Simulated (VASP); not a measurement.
**Geometry relaxation of AlGaN$_{2}$ (part 3 of 5)**

AlGaN$_{2}$ (P1, 16 atoms in the cell); Kohn-Sham DFT of a periodic cell, LDA, VASP PAW LDA potentials, recommended, no spin polarisation (VASP 6.6.1); cutoff 300 eV, 3×3×3 k-mesh, Gaussian smearing of 0.02 eV. 

Geometry of the input (Å; fractional positions):
```
3.1669  0.0000  5.0784
3.1669  0.0000  -5.0784
-3.1669  5.4852  0.0000
Ga 0.0830  0.5837  0.1667
Ga 0.5830  0.0837  0.1667
Ga 0.1663  0.1670  0.3333
Ga 0.1663  0.1670  0.8333
Al 0.0830  0.5837  0.6667
Al 0.5830  0.0837  0.6667
Al 0.6663  0.6670  0.3333
Al 0.6663  0.6670  0.8333
N  0.2737  0.3930  0.1667
N  0.2737  0.3930  0.6667
N  0.7737  0.8930  0.1667
N  0.7737  0.8930  0.6667
N  0.3570  0.9763  0.3333
N  0.8570  0.4763  0.3333
N  0.3570  0.9763  0.8333
N  0.8570  0.4763  0.8333
```

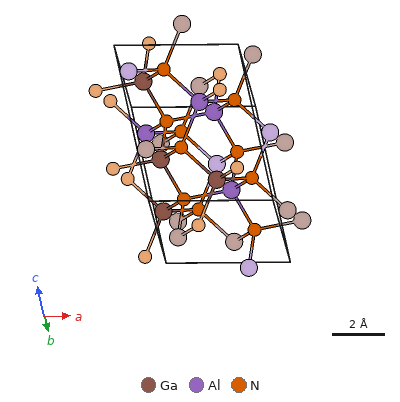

**Figure 1.** The input geometry (ball-and-stick view of the cell of the calculation, seen at an oblique angle; neighbours outside the cell are drawn fainter).

### Parts of OUTCAR, continued
```
 -----------------------------------------------------------------------------
  energy-cutoff  :      300.00
  volume of cell :      176.43
      direct lattice vectors                 reciprocal lattice vectors
     3.166890920  0.000000000  5.078376730     0.157883556  0.091154114  0.098456658
     3.166890920  0.000000000 -5.078376730     0.157883556  0.091154114 -0.098456658
    -3.166890920  5.485215950  0.000000000     0.000000000  0.182308228  0.000000000

 POSITION                                       TOTAL-FORCE (eV/Angst)
 -----------------------------------------------------------------------------------
      1.58345      0.91420     -2.54281        -0.040178     -0.060380      0.093709
      1.58345      0.91420      2.53557         0.038768     -0.018260      0.129134
     -0.00000      1.82841     -0.00362        -0.031586     -0.043264      0.078003
     -1.58345      4.57101     -0.00362        -0.026598      0.008234      0.096858
      0.00000      3.65681     -2.54281        -0.046733      0.028975      0.025289
      0.00000      3.65681      2.53557         0.044579      0.084586      0.058602
      3.16689      1.82841     -0.00362         0.047414      0.011941      0.063377
      1.58345      4.57101     -0.00362         0.042976      0.037793      0.080389
      1.58345      0.91420     -0.60578         0.693903      0.394456      0.202041
      0.00000      3.65681     -0.60578         0.710754      0.404993     -0.649783
      4.75034      0.91420     -0.60578        -0.704861     -0.405946      0.495892
      3.16689      3.65681     -0.60578        -0.722744     -0.428540     -0.358738
      3.16689      1.82841     -3.14497        -0.005420      0.803096      0.198963
      3.16689      1.82841      1.93340         0.002405      0.809803     -0.669916
      1.58345      4.57101     -3.14497        -0.005497     -0.814268      0.520015
      1.58345      4.57101      1.93340         0.002818     -0.813219     -0.363834
 -----------------------------------------------------------------------------------
    total drift:                                0.000009     -0.000062      0.001979

  FREE ENERGIE OF THE ION-ELECTRON SYSTEM (eV)
  ---------------------------------------------------
  free  energy   TOTEN  =      -121.1415330031 eV

  energy  without entropy=     -121.1415330031  energy(sigma->0) =     -121.14153300

--------------------------------------- Ionic step        2  -------------------------------------------

 number of electron     103.9999905 magnetization

------------------------ aborting loop because EDIFF is reached ----------------------------------------

  FORCE on cell =-STRESS in cart. coord.  units (eV):
  Direction    XX          YY          ZZ          XY          YZ          ZX
  --------------------------------------------------------------------------------------
  -------------------------------------------------------------------------------------
  Total       61.6577815     61.7338807     58.0984474     -0.0964856      0.0312983     -0.0102501
  in kB      736.3427110    737.2515186    693.8356718     -1.1522714      0.3737773     -0.1224115
  external PRESSURE =     722.4766338 kB  Pullay stress =       0.0000000 kB

 VOLUME and BASIS-vectors are now :
 -----------------------------------------------------------------------------
  energy-cutoff  :      300.00
  volume of cell :      134.16
      direct lattice vectors                 reciprocal lattice vectors
     2.883173106 -0.000028784  4.661774790     0.173443797  0.100190966  0.107241215
     2.882712036 -0.000848022 -4.661487266     0.173454497  0.100209983 -0.107275980
    -2.883701906  4.991749242  0.000298673     0.000030467  0.200348178 -0.000017606

 POSITION                                       TOTAL-FORCE (eV/Angst)
 -----------------------------------------------------------------------------------
      1.43947      0.82881     -2.32984        -0.157855     -0.198333     -0.138285
      1.44316      0.83107      2.33336         0.130409     -0.061065      0.215578
     -0.00164      1.66187      0.00028        -0.142387      0.344196      0.080136
     -1.44327      4.16001      0.00126        -0.130004     -0.561917      0.207135
     -0.00267      3.32861     -2.33272        -0.114217      0.064319      0.063258
      0.00157      3.33146      2.33038         0.090942      0.217196      0.422340
      2.88477      1.66386     -0.00023         0.147789      0.507488      0.090490
      1.44273      4.16087      0.00068         0.133341     -0.399204      0.138984
      1.47179      0.84893     -0.54698        -0.044110     -0.070488      0.014177
      0.03068      3.34526     -0.58455        -0.069930      0.061201     -0.444282
      4.29331      0.81336     -0.53383         0.044767     -0.012072      0.183701
      2.85067      3.30824     -0.57152         0.068867      0.127793     -0.296308
      2.88230      1.69833     -2.87778         0.031420      0.026883     -0.063263
      2.88288      1.69903      1.74537        -0.009816     -0.023995     -0.166495
      1.44046      4.12321     -2.86342         0.035432     -0.008963     -0.109435
      1.44105      4.12366      1.75907        -0.014649     -0.013038     -0.197732
 -----------------------------------------------------------------------------------
    total drift:                               -0.000252     -0.000655      0.000115

  FREE ENERGIE OF THE ION-ELECTRON SYSTEM (eV)
  ---------------------------------------------------
  free  energy   TOTEN  =      -117.7387397262 eV

  energy  without entropy=     -117.7387397262  energy(sigma->0) =     -117.73873973

--------------------------------------- Ionic step        3  -------------------------------------------

 number of electron     103.9999963 magnetization

------------------------ aborting loop because EDIFF is reached ----------------------------------------

  FORCE on cell =-STRESS in cart. coord.  units (eV):
  Direction    XX          YY          ZZ          XY          YZ          ZX
  --------------------------------------------------------------------------------------
  -------------------------------------------------------------------------------------
  Total       -0.8341653     -0.8870061     -0.2460587     -0.0457715     -0.0056025     -0.0058882
  in kB       -8.3491965     -8.8780821     -2.4628117     -0.4581287     -0.0560759     -0.0589357
  external PRESSURE =      -6.5633634 kB  Pullay stress =       0.0000000 kB

 VOLUME and BASIS-vectors are now :
 -----------------------------------------------------------------------------
  energy-cutoff  :      300.00
  volume of cell :      160.07
      direct lattice vectors                 reciprocal lattice vectors
     3.063110161 -0.000010529  4.925988465     0.163240471  0.094264135  0.101497893
     3.062941507 -0.000310197 -4.925883292     0.163243956  0.094270328 -0.101509216
    -3.063303590  5.304711425  0.000109251     0.000009870  0.188517368 -0.000005734

 POSITION                                       TOTAL-FORCE (eV/Angst)
 -----------------------------------------------------------------------------------
      1.53086      0.88308     -2.46507        -0.043674     -0.052568      0.039512
      1.53206      0.88383      2.46138         0.037258     -0.011955      0.141377
     -0.00054      1.76757     -0.00233        -0.032201      0.060028      0.092609
     -1.53212      4.42066     -0.00200        -0.027471     -0.107192      0.111376
     -0.00089      3.53670     -2.46601        -0.031663      0.017969      0.014883
      0.00049      3.53764      2.46041         0.026337      0.058138      0.109331
      3.06360      1.76819     -0.00249         0.036427      0.101023      0.052755
      1.53189      4.42091     -0.00219         0.031189     -0.072547      0.048924
      1.54128      0.88957     -0.58462         0.575532      0.313182      0.192732
      0.00986      3.54207     -0.59689         0.575235      0.354621     -0.628557
      4.58451      0.87810     -0.58032        -0.574404     -0.343827      0.475175
      3.05260      3.53013     -0.59263        -0.574640     -0.318214     -0.344950
      3.06280      1.77929     -3.04758         0.003802      0.688180      0.167188
      3.06299      1.77953      1.86579        -0.002396      0.669320     -0.570400
      1.53116      4.40878     -3.04289         0.003589     -0.682843      0.418881
      1.53136      4.40894      1.87026        -0.002920     -0.673313     -0.320835
 -----------------------------------------------------------------------------------
    total drift:                               -0.000180     -0.000226     -0.002898

  FREE ENERGIE OF THE ION-ELECTRON SYSTEM (eV)
  ---------------------------------------------------
  free  energy   TOTEN  =      -122.7061303923 eV

  energy  without entropy=     -122.7061303923  energy(sigma->0) =     -122.70613039

[... ionic steps 4 to 17 ...]

--------------------------------------- Ionic step       18  -------------------------------------------

 number of electron     103.9999970 magnetization

------------------------ aborting loop because EDIFF is reached ----------------------------------------

  FORCE on cell =-STRESS in cart. coord.  units (eV):
  Direction    XX          YY          ZZ          XY          YZ          ZX
  --------------------------------------------------------------------------------------
  -------------------------------------------------------------------------------------
  Total       -0.0195944     -0.0116484     -0.0180929      0.0040320      0.0064756      0.0026614
  in kB       -0.1967336     -0.1169537     -0.1816582      0.0404824      0.0650171      0.0267215
  external PRESSURE =      -0.1651152 kB  Pullay stress =       0.0000000 kB

 VOLUME and BASIS-vectors are now :
 -----------------------------------------------------------------------------
  energy-cutoff  :      300.00
  volume of cell :      159.57
      direct lattice vectors                 reciprocal lattice vectors
     3.055544909 -0.000018110  4.935553249     0.163665846  0.094551010  0.101288213
     3.055890659 -0.002222527 -4.935764712     0.163658852  0.094596500 -0.101318988
    -3.057658129  5.291357340  0.001293556     0.000069302  0.189027482 -0.000042210

 POSITION                                       TOTAL-FORCE (eV/Angst)
 -----------------------------------------------------------------------------------
      1.52180      0.87437     -2.47355        -0.002880     -0.005369     -0.005547
      1.53182      0.88139      2.48631         0.001704     -0.004102     -0.000380
      0.00146      1.77371      0.00810         0.002776      0.001407     -0.000431
     -1.52725      4.39934      0.00963         0.000386      0.001839      0.002206
     -0.00644      3.52757     -2.48008        -0.001742      0.005308     -0.003672
      0.00284      3.53442      2.47999         0.000803      0.009141      0.004062
      3.05519      1.77056     -0.00209         0.001498      0.003971     -0.004993
      1.52577      4.39802     -0.00243         0.002317      0.000266     -0.000360
      1.55306      0.89216     -0.58193        -0.000237     -0.001075     -0.000069
      0.02448      3.54544     -0.63725         0.001356     -0.000498      0.002395
      4.55766      0.86296     -0.55224        -0.000159     -0.001943      0.001104
      3.02798      3.51295     -0.60719        -0.001107     -0.000824      0.001969
      3.05797      1.79834     -3.04193        -0.001151     -0.001241      0.000111
      3.05171      1.79558      1.84440        -0.001130     -0.000110      0.001590
      1.52967      4.37400     -3.03270        -0.000636     -0.002572      0.000391
      1.52266      4.37106      1.85337        -0.001799     -0.004199      0.001626
 -----------------------------------------------------------------------------------
    total drift:                               -0.000572     -0.000996     -0.000774

  FREE ENERGIE OF THE ION-ELECTRON SYSTEM (eV)
  ---------------------------------------------------
  free  energy   TOTEN  =      -122.8073311447 eV

  energy  without entropy=     -122.8073311447  energy(sigma->0) =     -122.80733114

--------------------------------------- Ionic step       19  -------------------------------------------

 number of electron     103.9999970 magnetization

------------------------ aborting loop because EDIFF is reached ----------------------------------------

  FORCE on cell =-STRESS in cart. coord.  units (eV):
  Direction    XX          YY          ZZ          XY          YZ          ZX
  --------------------------------------------------------------------------------------
  -------------------------------------------------------------------------------------
  Total       -0.0170144     -0.0087234     -0.0174916      0.0038566      0.0062358      0.0025115
  in kB       -0.1708287     -0.0875854     -0.1756203      0.0387210      0.0626087      0.0252160
  external PRESSURE =      -0.1446781 kB  Pullay stress =       0.0000000 kB

 VOLUME and BASIS-vectors are now :
 -----------------------------------------------------------------------------
  energy-cutoff  :      300.00
  volume of cell :      159.58
      direct lattice vectors                 reciprocal lattice vectors
     3.055547239 -0.000024736  4.935548143     0.163665601  0.094550841  0.101288519
     3.055900271 -0.002215934 -4.935764112     0.163658458  0.094596058 -0.101318799
    -3.057664127  5.291374472  0.001288722     0.000069302  0.189026871 -0.000041957

 POSITION                                       TOTAL-FORCE (eV/Angst)
 -----------------------------------------------------------------------------------
      1.52181      0.87438     -2.47357        -0.002977     -0.005525     -0.005309
      1.53182      0.88139      2.48630         0.001816     -0.004215     -0.000159
      0.00147      1.77372      0.00811         0.002708      0.001381     -0.000385
     -1.52724      4.39936      0.00962         0.000216      0.001788      0.002446
     -0.00644      3.52758     -2.48009        -0.001815      0.005383     -0.003656
      0.00283      3.53442      2.47999         0.000880      0.009367      0.004171
      3.05519      1.77056     -0.00210         0.001607      0.004140     -0.004889
      1.52577      4.39804     -0.00245         0.002470      0.000264     -0.000116
      1.55306      0.89216     -0.58194        -0.000246     -0.000897     -0.000162
      0.02448      3.54545     -0.63726         0.001466     -0.000543      0.002375
      4.55768      0.86297     -0.55223        -0.000164     -0.001921      0.000845
      3.02799      3.51297     -0.60718        -0.001215     -0.000926      0.001750
      3.05798      1.79836     -3.04191        -0.001163     -0.001382     -0.000247
      3.05171      1.79559      1.84439        -0.001132     -0.000243      0.001509
      1.52967      4.37402     -3.03269        -0.000662     -0.002508      0.000197
      1.52266      4.37107      1.85336        -0.001788     -0.004163      0.001632
 -----------------------------------------------------------------------------------
    total drift:                               -0.000233     -0.000580     -0.001276

  FREE ENERGIE OF THE ION-ELECTRON SYSTEM (eV)
  ---------------------------------------------------
  free  energy   TOTEN  =      -122.8073312283 eV

  energy  without entropy=     -122.8073312283  energy(sigma->0) =     -122.80733123
```

(Continued in part 4 of 5.)

Run time: the LDA cell relaxation behind this (16 atoms in its input) took 18 min of wall time on one MPI rank of Intel Xeon Platinum 8488C (Sapphire Rapids). The command was `mpirun -np 1 vasp_std > vasp.out`. The host was shared with other jobs, which can slow a run.

Follow-up:

A setting needs another look in the VASP run above. ENCUT = 300 eV lies below the default cutoff (ENMAX) of the N potential. An incomplete basis shows most in the stress, where it acts as a false pressure (Pulay stress), and so also in a relaxed cell. The usual choice for stresses is about 1.3 times the largest ENMAX.

The run was repeated with this line in the INCAR, all else as before:

```
ENCUT = 520
```

|  | first run | second run |
| --- | --- | --- |
| relaxed volume per atom (Å³) | 9.97 | 10.68 |
| relaxed length of the first cell vector (Å) | 5.805 | 5.946 |
| relaxed length of the third cell vector (Å) | 6.111 | 6.247 |
| gap on the k mesh (eV) | 3.63 | 3.18 |

With the change the relaxed volume per atom grows by 0.71 Å³ (7.1 %) and the gap falls by 0.45 eV. As far as this setting goes, the second run's values are the better ones. The other settings and the input cell are as before, and weren't tested. The table's cell vectors are those of the input file, which needn't be the axes named or drawn above.

Both runs used VASP 6.6.1, the later one in a build with local bug fixes that don't change this comparison. The second took 21 min on one core of an Intel Xeon 6975P-C, on a shared host.
